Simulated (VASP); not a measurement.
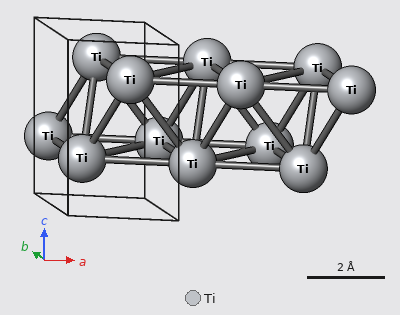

Solid Ti (set up in P6_3/mmc), before the relaxation. The picture is a ball-and-stick view of the cell of the calculation, repeated 3 × 2 × 1 with one cell outlined, seen slightly off an axis.

The run lets cell and atoms move.

All numbers below come from Kohn-Sham DFT of a periodic cell, PBE, VASP PAW PBE potentials, recommended in VASP.

Input file:
```
SYSTEM = Ti
PREC = Accurate ; ENCUT = 200
EDIFF = 1E-7 ; ISMEAR = 0
SIGMA = 0.1 ; LREAL = .FALSE.
LASPH = .TRUE. ; NELM = 100
ALGO = Fast ; ISIF = 3
LWAVE = .FALSE. ; LCHARG = .FALSE.
GGA = PE ; IBRION = 2
NSW = 80 ; EDIFFG = -0.002
```

Command:
```bash
cat potpaw_PBE.64/Ti_sv/POTCAR > POTCAR
mpirun -np 1 vasp_std > vasp.out
```

The structure:
```
CELL_PARAMETERS angstrom
2.95000 0.00000 0.00000
-1.47500 2.55477 0.00000
0.00000 0.00000 4.68000
ATOMIC_POSITIONS crystal
Ti 0.33333 0.66667 0.25000
Ti 0.66667 0.33333 0.75000
```

> Predict the outcome.

The energy falls by 0.724 eV per cell of the calculation in 9 geometry steps. All forces vanish by symmetry, so only the cell relaxes. The pressure goes from −43.24 to 0.01 GPa. No atom moves by more than 0.005 Å relative to the cell. The drawn cell changes as follows: a = b 2.950 → 2.803 Å (−5.0 %), c 4.680 → 4.429 Å (−5.4 %); the volume changes by −14.6 %. Near-neighbour distances that change, for instance: Ti–Ti 2.894 → 2.743 Å, Ti–Ti 2.950 → 2.803 Å. The space group stays P6_3/mmc (No. 194). At step 1 the optimiser overshot: the energy rose above the start, and later steps came back. The volume changes by over a tenth within one run on a fixed set of plane waves, so the end point should be relaxed again from the new cell.

The end point in the same view:

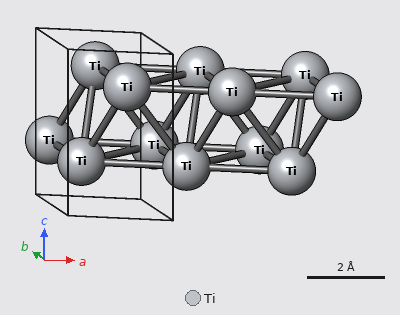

Timing: the PBE cell relaxation behind this (2 atoms in its input) took 12 min of wall time on one MPI rank of Intel Xeon Platinum 8259CL (Skylake/Cascade Lake). The host was shared with other jobs.

A second look at the settings:

A setting needs another look in the VASP run above. ENCUT = 200 eV lies below the default cutoff (ENMAX) of the Ti_sv potential. An incomplete basis shows most in the stress, where it acts as a false pressure (Pulay stress), and so also in a relaxed cell. The usual choice for stresses is about 1.3 times the largest ENMAX.

So the calculation was run again with this line in the INCAR, and nothing else changed:

```
ENCUT = 360
```

|  | first run | second run |
| --- | --- | --- |
| relaxed volume per atom (Å³) | 15.07 | 17.21 |
| relaxed length of the first cell vector (Å) | 2.803 | 2.928 |
| relaxed length of the third cell vector (Å) | 4.429 | 4.635 |

With the change the relaxed volume per atom grows by 2.14 Å³ (14 %). As far as this setting goes, the second run's values are the better ones. The other settings and the input cell are as before, and weren't tested. The table's cell vectors are those of the input file, which needn't be the axes named or drawn above.

Both runs used VASP 6.6.1, the later one in a build with local bug fixes that don't change this comparison. The second took 237 s on one core of an Intel Xeon 6975P-C, on a shared host.
